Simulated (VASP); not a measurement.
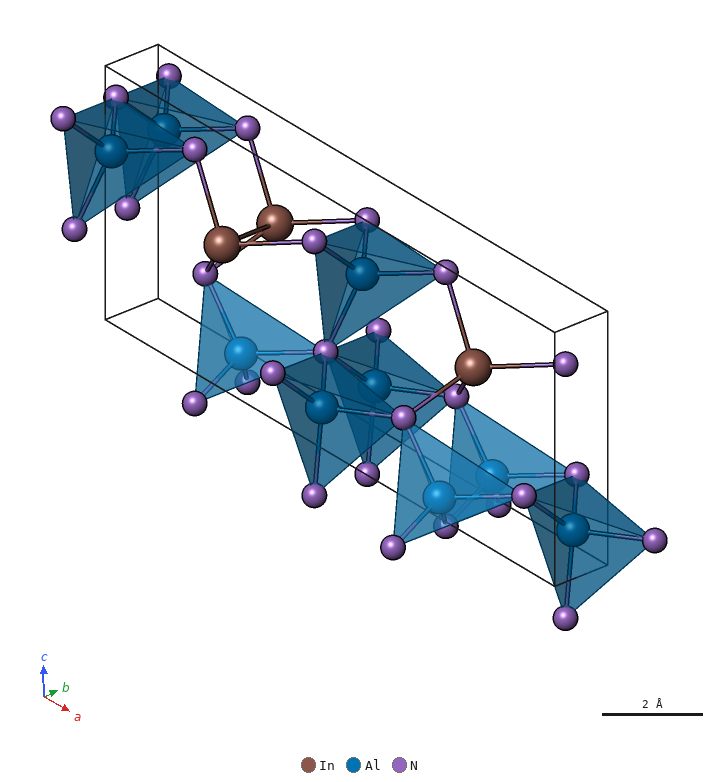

*The structure (polyhedral view of the cell 2 times as large as that of the calculation, set on its symmetry axes, seen slightly off an axis; polyhedra are completed across the faces of the cell).*

## Band-structure run, with input and output: Al₃InN₄ (part 1 of 2)

The run: band-structure run of Al₃InN₄ (8 atoms in the cell). Method and program: Kohn-Sham DFT of a periodic cell, PBEsol, VASP PAW PBE potentials, recommended, no spin polarisation (VASP 6.6.1).

## INCAR
```
PREC = Accurate
ENCUT = 200
EDIFF = 1E-7
ISMEAR = 0
SIGMA = 0.02
LREAL = F
LASPH = T
NELM = 80
ALGO = Normal
ISIF = 2
LWAVE = F
LCHARG = F
GGA = PS
KPAR = 2
```

## KPOINTS
```
Automatic mesh
0
Gamma
  11 7 11
```

## KPOINTS_OPT
```
path GXLTWRX1ZGYSW,L1Y,Y1Z
20
line-mode
reciprocal
 0.0000000000  0.0000000000  0.0000000000  G
 0.5486100864  0.0000000000 -0.2743050432  X

 0.5486100864  0.0000000000 -0.2743050432  X
 0.5486100864 -0.3541697426 -0.0972201719  L

 0.5486100864 -0.3541697426 -0.0972201719  L
 0.5000000000 -0.5000000000  0.0000000000  T

 0.5000000000 -0.5000000000  0.0000000000  T
 0.5000000000 -0.5000000000 -0.2500000000  W

 0.5000000000 -0.5000000000 -0.2500000000  W
 0.5000000000  0.0000000000 -0.5000000000  R

 0.5000000000  0.0000000000 -0.5000000000  R
 0.4513899136  0.0000000000 -0.7256949568  X1

 0.4513899136  0.0000000000 -0.7256949568  X1
 0.0000000000  0.0000000000 -0.5000000000  Z

 0.0000000000  0.0000000000 -0.5000000000  Z
 0.0000000000  0.0000000000  0.0000000000  G

 0.0000000000  0.0000000000  0.0000000000  G
 0.0000000000 -0.6458302574  0.3229151287  Y

 0.0000000000 -0.6458302574  0.3229151287  Y
 0.0000000000 -0.5000000000  0.0000000000  S

 0.0000000000 -0.5000000000  0.0000000000  S
 0.5000000000 -0.5000000000 -0.2500000000  W

 0.4513899136 -0.6458302574  0.0972201719  L1
 0.0000000000 -0.6458302574  0.3229151287  Y

 0.0000000000 -0.3541697426 -0.3229151287  Y1
 0.0000000000  0.0000000000 -0.5000000000  Z
```

## POSCAR
```
Al3InN4                                 
1.0
   -3.0073960719      0.0000000000      0.0000000002
   -0.0000000001      5.1734808372     -0.0717203273
    1.5036980317     -2.5200077247     -4.8036233617
  In              Al              N             
     1     3     4
Direct
     0.7395857168142287    0.4310332615754311    0.4791714536303822
     0.2562607967696646    0.9190276730528680    0.5125216135427823
     0.9861191820577014    0.3223232168129679    0.9722383441123004
     0.5177849654099063    0.8390849289793233    0.0355699108165654
     0.5347525467889083    0.2031536711165367    0.0695050935399946
     0.0683854806307635    0.7152767369375842    0.1367709812622532
     0.8009928646356160    0.1210238758308521    0.6019857292837310
     0.3361184368932200    0.6890766256944315    0.6722368738119799
```

Command:
```bash
cat potpaw_PBE.64/In_d/POTCAR potpaw_PBE.64/Al/POTCAR potpaw_PBE.64/N/POTCAR > POTCAR
mpirun -np 2 vasp_std > vasp.out
```

## OSZICAR
```
N       E                     dE             d eps       ncg     rms          rms(c)
DAV:   1     0.188275790784E+03    0.18828E+03   -0.11846E+04 12314   0.836E+02
DAV:   2    -0.481443243145E+02   -0.23642E+03   -0.22958E+03 14682   0.268E+02
DAV:   3    -0.609083391527E+02   -0.12764E+02   -0.12719E+02 14932   0.701E+01
DAV:   4    -0.610864622650E+02   -0.17812E+00   -0.17787E+00 15142   0.888E+00
DAV:   5    -0.610903040354E+02   -0.38418E-02   -0.38403E-02 14778   0.119E+00    0.225E+01
DAV:   6    -0.557378586816E+02    0.53524E+01   -0.13156E+01 18512   0.481E+01    0.145E+01
DAV:   7    -0.553261875835E+02    0.41167E+00   -0.23437E+00 18162   0.125E+01    0.507E+00
DAV:   8    -0.552525045504E+02    0.73683E-01   -0.20797E-01 15282   0.395E+00    0.305E+00
DAV:   9    -0.552291424814E+02    0.23362E-01   -0.25563E-02 18368   0.203E+00    0.568E-01
DAV:  10    -0.552286789956E+02    0.46349E-03   -0.21255E-03 17114   0.527E-01    0.404E-01
DAV:  11    -0.552286289190E+02    0.50077E-04   -0.78609E-04 17780   0.241E-01    0.558E-02
DAV:  12    -0.552286311196E+02   -0.22007E-05   -0.14170E-04 14720   0.959E-02    0.507E-02
DAV:  13    -0.552286339126E+02   -0.27930E-05   -0.17279E-05 14682   0.439E-02    0.470E-02
DAV:  14    -0.552286333452E+02    0.56740E-06   -0.32640E-06 16490   0.214E-02    0.182E-02
DAV:  15    -0.552286336648E+02   -0.31955E-06   -0.10501E-06 15180   0.682E-03    0.396E-03
DAV:  16    -0.552286335522E+02    0.11257E-06   -0.14074E-07  8528   0.318E-03    0.354E-03
DAV:  17    -0.552286335879E+02   -0.35639E-07   -0.79537E-08  7002   0.268E-03
   1 F= -.55228634E+02 E0= -.55228634E+02  d E =-.145598E-17
       N       E                     dE             ncg
DAV:   1     0.672991062962E+05   -0.10613E+06    12342
DAV:   2     0.152594815315E+05   -0.52040E+05    14762
DAV:   3     0.124401861414E+05   -0.28193E+04    14438
DAV:   4     0.123940930947E+05   -0.46093E+02    14998
DAV:   5     0.123931863773E+05   -0.90672E+00    14384
DAV:   6     0.123931518565E+05   -0.34521E-01    15622
DAV:   7     0.123931504300E+05   -0.14266E-02    14904
DAV:   8     0.123931503624E+05   -0.67510E-04    14594
DAV:   9     0.123931503597E+05   -0.27708E-05    10774
DAV:  10     0.123931503595E+05   -0.20772E-06     8320
DAV:  11     0.123931503594E+05   -0.62191E-07     7496
       N       E                     dE             ncg
DAV:   1     0.164096806154E+06   -0.42893E+04     1378
DAV:   2     0.157927450839E+06   -0.61694E+04     1686
DAV:   3     0.157588199323E+06   -0.33925E+03     1654
DAV:   4     0.157583375603E+06   -0.48237E+01     1684
DAV:   5     0.157583272301E+06   -0.10330E+00     1652
DAV:   6     0.157583268238E+06   -0.40627E-02     1790
DAV:   7     0.157583268091E+06   -0.14775E-03     1690
DAV:   8     0.157583268084E+06   -0.71969E-05     1606
DAV:   9     0.157583268083E+06   -0.28478E-06     1290
DAV:  10     0.157583268083E+06   -0.18801E-07      864
```

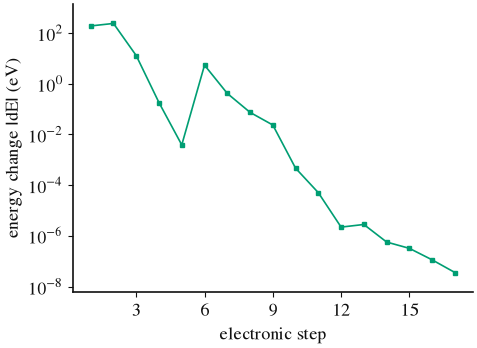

*Convergence of the self-consistent field: energy change |dE| against the electronic step.*

It takes 17 electronic steps. The density is held fixed in the first few steps, and dE rises again when its update begins.

## Parts of OUTCAR
```
PREC = Accurate
   ENCUT = 200
   EDIFF = 1E-7
   ISMEAR = 0
   LREAL = F
   LASPH = T
   NELM = 80
   ISIF = 2
   GGA = PS

 ion  position               nearest neighbor table
   1  0.740  0.431  0.479-   8 1.97   8 1.97   5 1.99   7 2.00   2 2.87   2 2.87   4 2.92   3 2.96
                             3 2.96   3 2.97   2 3.12   2 3.12   4 3.17   4 3.17
   2  0.256  0.919  0.513-   8 1.76   7 1.77   7 1.77   6 1.82   3 2.85   3 2.85   4 2.86   4 2.86
                             1 2.87   1 2.87   4 3.05   1 3.12   1 3.12   3 3.15
   3  0.986  0.322  0.972-   5 1.79   5 1.79   7 1.80   6 1.81   2 2.85   2 2.85   4 2.95   4 2.95
                             1 2.96   1 2.96   1 2.97   4 3.07   4 3.07   2 3.15
   4  0.518  0.839  0.036-   8 1.76   5 1.81   6 1.81   6 1.81   2 2.86   2 2.86   1 2.92   3 2.95
                             3 2.95   2 3.05   3 3.07   3 3.07   1 3.17   1 3.17
   5  0.535  0.203  0.070-   3 1.79   3 1.79   4 1.81   1 1.99
   6  0.068  0.715  0.137-   3 1.81   4 1.81   4 1.81   2 1.82
   7  0.801  0.121  0.602-   2 1.77   2 1.77   3 1.80   1 2.00
   8  0.336  0.689  0.672-   2 1.76   4 1.76   1 1.97   1 1.97

  LATTYP: Found a base centered monoclinic cell.
 ALAT       =    10.8490066518
 B/A-ratio  =     0.2772047403
 C/A-ratio  =     0.4769079890
 COS(beta)  =    -0.4522403047

  Lattice vectors:

 A1 = (   1.5036980317,  -2.5200077247,  -4.8036233617)
 A2 = (  -1.5036980402,  -2.5200077247,  -4.8036233615)
 A3 = (  -0.0000000001,   5.1734808372,  -0.0717203273)

Analysis of symmetry for initial positions (statically):
=====================================================================
 Subroutine PRICEL returns:
 Original cell was already a primitive cell.

 Routine SETGRP: Setting up the symmetry group for a
 base centered monoclinic supercell.

 Subroutine GETGRP returns: Found  2 space group operations
 (whereof  2 operations were pure point group operations)
 out of a pool of  4 trial point group operations.

The static configuration has the point symmetry C_1h.

Analysis of symmetry for dynamics (positions and initial velocities):
=====================================================================
 Subroutine PRICEL returns:
 Original cell was already a primitive cell.

 Routine SETGRP: Setting up the symmetry group for a
 base centered monoclinic supercell.

 Subroutine GETGRP returns: Found  2 space group operations
 (whereof  2 operations were pure point group operations)
 out of a pool of  4 trial point group operations.

The dynamic configuration has the point symmetry C_1h.

 Subroutine INISYM returns: Found  2 space group operations
 (whereof  2 operations are pure point group operations),
 and found     1 'primitive' translations

----------------------------------------------------------------------------------------

                                     Primitive cell

  volume of cell :      75.2817

  direct lattice vectors                    reciprocal lattice vectors
    -3.007396072  0.000000000  0.000000000    -0.332513569 -0.001432562 -0.103336564
    -0.000000000  5.173480837 -0.071720327    -0.000000000  0.191897853 -0.100670689
     1.503698032 -2.520007725 -4.803623362    -0.000000000 -0.002865124 -0.206673128

  length of vectors
     3.007396072  5.173977945  5.629062453     0.348203634  0.216701116  0.206692987

  position of ions in fractional coordinates (direct lattice)
     0.739585717  0.431033262  0.479171454
     0.256260797  0.919027673  0.512521614
     0.986119182  0.322323217  0.972238344
     0.517784965  0.839084929  0.035569911
     0.534752547  0.203153671  0.069505094
     0.068385481  0.715276737  0.136770981
     0.800992865  0.121023876  0.601985729
     0.336118437  0.689076626  0.672236874

  ion indices of the primitive-cell ions
   primitive index   ion index
                 1           1
                 2           2
                 3           3
                 4           4
                 5           5
                 6           6
                 7           7
                 8           8

----------------------------------------------------------------------------------------

 KPOINTS: Automatic mesh

Automatic generation of k-mesh.
 Grid dimensions read from file:
 generate k-points for:   11    7   11

 Generating k-lattice:

  Cartesian coordinates                     Fractional coordinates (reciprocal lattice)
    -0.030228506 -0.000130233 -0.009394233     0.090909091 -0.000000000  0.000000000
    -0.000000000  0.027413979 -0.014381527     0.000000000  0.142857143  0.000000000
    -0.000000000 -0.000260466 -0.018788466    -0.000000000  0.000000000  0.090909091

  Length of vectors
     0.031654876  0.030957302  0.018790272

  Shift w.r.t. Gamma in fractional coordinates (k-lattice)
     0.000000000  0.000000000  0.000000000

 Subroutine IBZKPT returns following result:
 ===========================================

 Found    234 irreducible k-points:

 Following reciprocal coordinates:
            Coordinates               Weight
  0.000000  0.000000  0.000000      1.000000
  0.090909 -0.000000 -0.000000      4.000000
  0.181818  0.000000  0.000000      4.000000
  0.272727  0.000000 -0.000000      4.000000
  0.363636  0.000000  0.000000      4.000000
  0.454545  0.000000  0.000000      4.000000
 -0.000000  0.142857  0.000000      2.000000
  0.090909  0.142857  0.000000      4.000000
  0.181818  0.142857  0.000000      4.000000
  0.272727  0.142857 -0.000000      4.000000
  0.363636  0.142857 -0.000000      4.000000
  0.454545  0.142857  0.000000      4.000000
 -0.454545  0.142857  0.000000      4.000000
 -0.363636  0.142857  0.000000      4.000000
 -0.272727  0.142857  0.000000      4.000000
 -0.181818  0.142857  0.000000      4.000000
 -0.090909  0.142857  0.000000      4.000000
 -0.000000  0.285714  0.000000      2.000000
  0.090909  0.285714 -0.000000      4.000000
  0.181818  0.285714  0.000000      4.000000
  0.272727  0.285714  0.000000      4.000000
  0.363636  0.285714  0.000000      4.000000
  0.454545  0.285714  0.000000      4.000000
 -0.454545  0.285714 -0.000000      4.000000
 [... further k-points ...]
```

Cost: the PBEsol band structure behind this (8 atoms in its input) took 99 s on 2 MPI ranks of Intel Xeon Platinum 8259CL (Skylake/Cascade Lake). The host was shared with other jobs.

Checking the settings:

There is a fault in the input of the VASP run above. ENCUT = 200 eV lies below the default cutoff (ENMAX) of the N potential. An incomplete basis shows most in the stress, where it acts as a false pressure (Pulay stress), and so also in a relaxed cell. The usual choice for stresses is about 1.3 times the largest ENMAX.

The run was repeated with this line in the INCAR, and nothing else changed:

```
ENCUT = 520
```

|  | first run | second run |
| --- | --- | --- |
| pressure (GPa) | -32.47 | 56.36 |
| gap on the k mesh (eV) | 2.54 | 3.15 |
| largest force on an atom (eV/Å) | 0.602 | 0.205 |

With the change the pressure rises by 88.83 GPa and the largest force falls by 0.397 eV/Å. As far as this setting goes, the second run's values are the better ones. The other settings and the input cell are as before, and weren't tested.

Both runs used VASP 6.6.1, the later one in a build with local bug fixes that don't change this comparison. The second took 8.3 min on one core of an Intel Xeon 6975P-C, on a shared host.
